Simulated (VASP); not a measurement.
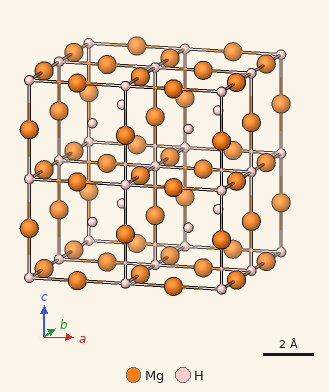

Starting structure of a crystal of Mg$_{3}$H$_{2}$ (a generated structure, set up in Pm-3m). The picture is a ball-and-stick view of the cell of the calculation, repeated 2 × 2 × 2 with one cell outlined, seen slightly off an axis.

The run lets cell and atoms move.

Theory: Kohn-Sham DFT of a periodic cell, PBE, VASP PAW PBE potentials, recommended in VASP.

The input:
```
  PREC = Accurate
  ENCUT = 600
  EDIFF = 1E-6
  ISMEAR = 0
  SIGMA = 0.1
  LREAL = False
  LASPH = True
  NELM = 100
  ALGO = Normal
  ISIF = 3
  LWAVE = False
  LCHARG = False
  GGA = PE
  IBRION = 2
  NSW = 90
  EDIFFG = -0.04
```

Launched with:
```bash
cat potpaw_PBE.64/Mg/POTCAR potpaw_PBE.64/H/POTCAR > POTCAR
mpirun -np 1 vasp_std > vasp.out
```

The structure:
```xyz
5
Lattice="4.0562 0.0000 0.0000 0.0000 4.0562 0.0000 0.0000 0.0000 4.0562" Properties=species:S:1:pos:R:3 pbc="T T T"
Mg    2.0281    0.0000    0.0000
Mg    0.0000    2.0281    0.0000
Mg    0.0000    0.0000    2.0281
H     2.0281    2.0281    2.0281
H     0.0000    0.0000    0.0000
```

**Where does the relaxation end?**

No atom moves by more than 0.005 Å relative to the cell. The volume changes by +23.8 %, with a = b = c 4.056 → 4.356 Å (+7.4 %). Among the contacts that change: H–Mg 2.028 → 2.178 Å. The space group stays Pm-3m (No. 221). After 3 geometry steps the energy has fallen by 86.5 meV per atom. All forces vanish by symmetry, so only the cell relaxes. The pressure goes from 10.43 to −0.12 GPa. The volume changes by over a tenth within one run on a fixed set of plane waves, so the end point should be relaxed again from the new cell. It ran on 1 thread of Intel(R) Xeon(R) Platinum 8175M CPU @ 2.50GHz (Skylake/Cascade Lake), on a shared host.

Step by step:

| step | E − E(0), meV/atom | pressure, GPa | volume, Å³/atom |
| --- | --- | --- | --- |
| 0 | 0.00 | 10.43 | 13.348 |
| 1 | -72.73 | 3.46 | 15.097 |
| 2 | -83.90 | -1.23 | 17.135 |
| 3 | -86.53 | -0.12 | 16.531 |

After the run, drawn alike:

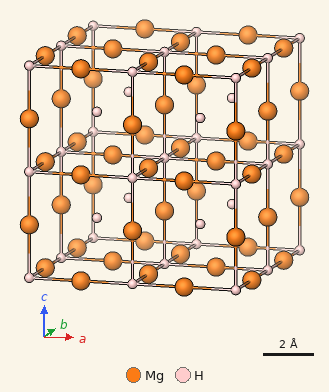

Run time: the PBE cell relaxation behind this (5 atoms in its input) took 34 s on one MPI rank of Intel Xeon Platinum 8175M (Skylake/Cascade Lake). The machine was shared, so the time is rough.

A closer look at the VASP input:

There is a warning in the output of the VASP run above:

```
Your highest band is occupied at some k-points! Unless you are
performing a calculation for an insulator or semiconductor, without
unoccupied bands, you have included TOO FEW BANDS!! Please increase
the parameter NBANDS in file INCAR to ensure that the highest band
is unoccupied at all k-points. It is always recommended to include
a few unoccupied bands to accelerate the convergence of
molecular-dynamics runs (even for insulators or semiconductors),
since the presence of unoccupied bands improves wavefunction
prediction and helps to suppress 'band-crossings'.
```

With 8 bands the highest one wasn't always empty. A run without an empty band can't tell whether further states should be occupied, and if they should, its results are off.

So the calculation was run again with this line in the INCAR, and nothing else changed:

```
NBANDS = 14
```

The warning no longer appears.

|  | first run | second run |
| --- | --- | --- |
| relaxed volume per atom (Å³) | 16.53 | 16.53 |
| relaxed length of the first cell vector (Å) | 4.356 | 4.356 |

Here the values hardly move, which could only be known by checking. The table's cell vectors are those of the input file, which needn't be the axes named or drawn above.

Both runs used VASP 6.6.1, the later one in a build with local bug fixes. The second took 31 s on one core of an Intel Xeon Platinum 8375C, on a shared host.
